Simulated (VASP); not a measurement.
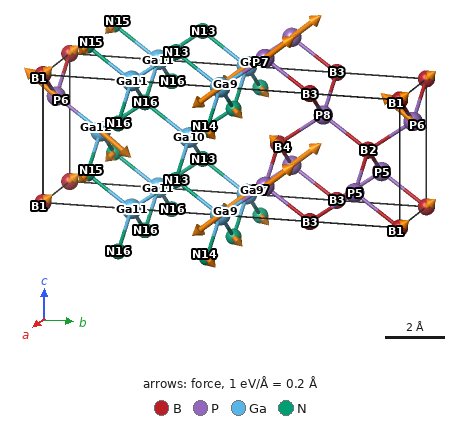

Starting geometry of an interface cell of composition GaBPN with the computed forces as orange arrows. A ball-and-stick model of the cell of the calculation, reduced to other axes, seen slightly off an axis. Lengths and directions refer to the drawn axes.

The run lets the atoms and part of the cell move.

Theory: VASP 6.6.1, Kohn-Sham DFT of a periodic cell, LDA, VASP PAW LDA potentials, recommended.

Input
```
SYSTEM = GaBPN
  PREC = Accurate
  ENCUT = 220
  EDIFF = 1E-6
  ISMEAR = 0
  SIGMA = 0.05
  LREAL = .False.
  LASPH = .True.
  NELM = 60
  ALGO = Fast
  ISIF = 3
  LWAVE = .False.
  LCHARG = .False.
  IBRION = 2
  NSW = 60
  EDIFFG = -0.02
  LATTICE_CONSTRAINTS = .FALSE. .FALSE. .TRUE.
  KPAR = 2
```

Run as
```bash
cat potpaw_LDA.64/B/POTCAR potpaw_LDA.64/P/POTCAR potpaw_LDA.64/Ga_d/POTCAR potpaw_LDA.64/N/POTCAR > POTCAR
mpirun -np 8 vasp_std > vasp.out
```

### What follows when this structure is relaxed?

It isn't relaxed: the largest force vector, on P6, is 7.43 eV/Å. The final displacements follow the starting forces only in part (cosine between the two patterns 0.56). Over 21 geometry steps the energy falls by 5.808 eV per cell of the calculation. Largest force component: 5.8 eV/Å at the start, 0.018 eV/Å at the end. Pressure: −43.68 GPa at the start and −25.96 GPa at the end. The largest moves relative to the cell, 0.26 Å, are those of Ga10 and Ga11. Ga10 goes roughly along −c. By element the largest moves are Ga 0.26 Å, P 0.25 Å, B 0.23 Å, N 0.18 Å. The drawn cell changes as follows: a unchanged at 3.196 Å, b 12.783 → 11.761 Å (−8.0 %), c unchanged at 4.520 Å; the volume changes by −8.0 %. Among the contacts that change: B4–N14 1.965 → 1.536 Å, B1–N15 1.949 → 1.536 Å, P6–Ga12 1.949 → 2.240 Å, P7–Ga9 1.965 → 2.240 Å. New near contacts form, among them: B1–N15 (1.95 → 1.54 Å), B4–N14 (1.97 → 1.54 Å). Among the angles between lasting bonds that change: B3–P7–Ga9 109.8° → 95.3°, B2–P6–Ga12 109.5° → 95.3°, P7–Ga9–N13 109.5° → 96.7°.

Cost: the LDA cell relaxation behind this (16 atoms in its input) took 55 s of wall time on 8 MPI ranks of AMD EPYC 7R13 (Zen 3). The host was shared with other jobs.

Checking the settings:

A setting needs another look in the VASP run above. ENCUT = 220 eV lies below the default cutoff (ENMAX) of the N potential. An incomplete basis shows most in the stress, where it acts as a false pressure (Pulay stress), and so also in a relaxed cell. The usual choice for stresses is about 1.3 times the largest ENMAX.

The run was repeated with this line in the INCAR, and nothing else changed:

```
ENCUT = 520
```

|  | first run | second run |
| --- | --- | --- |
| relaxed volume per atom (Å³) | 10.62 | 11.40 |
| relaxed length of the third cell vector (Å) | 11.761 | 12.626 |
| gap on the k mesh (eV) | 1.17 | 1.39 |

With the change the relaxed volume per atom grows by 0.78 Å³ (7.3 %) and the gap rises by 0.22 eV. As far as this setting goes, the second run's values are the better ones. The other settings and the input cell are as before, and weren't tested. The table's cell vectors are those of the input file, which needn't be the axes named or drawn above. Both runs hold part of the cell fixed (LATTICE_CONSTRAINTS).

Both runs used VASP 6.6.1, the later one in a build with local bug fixes that don't change this comparison. The second took 14 min on one core of an Intel Xeon Platinum 8259CL, on a shared host.
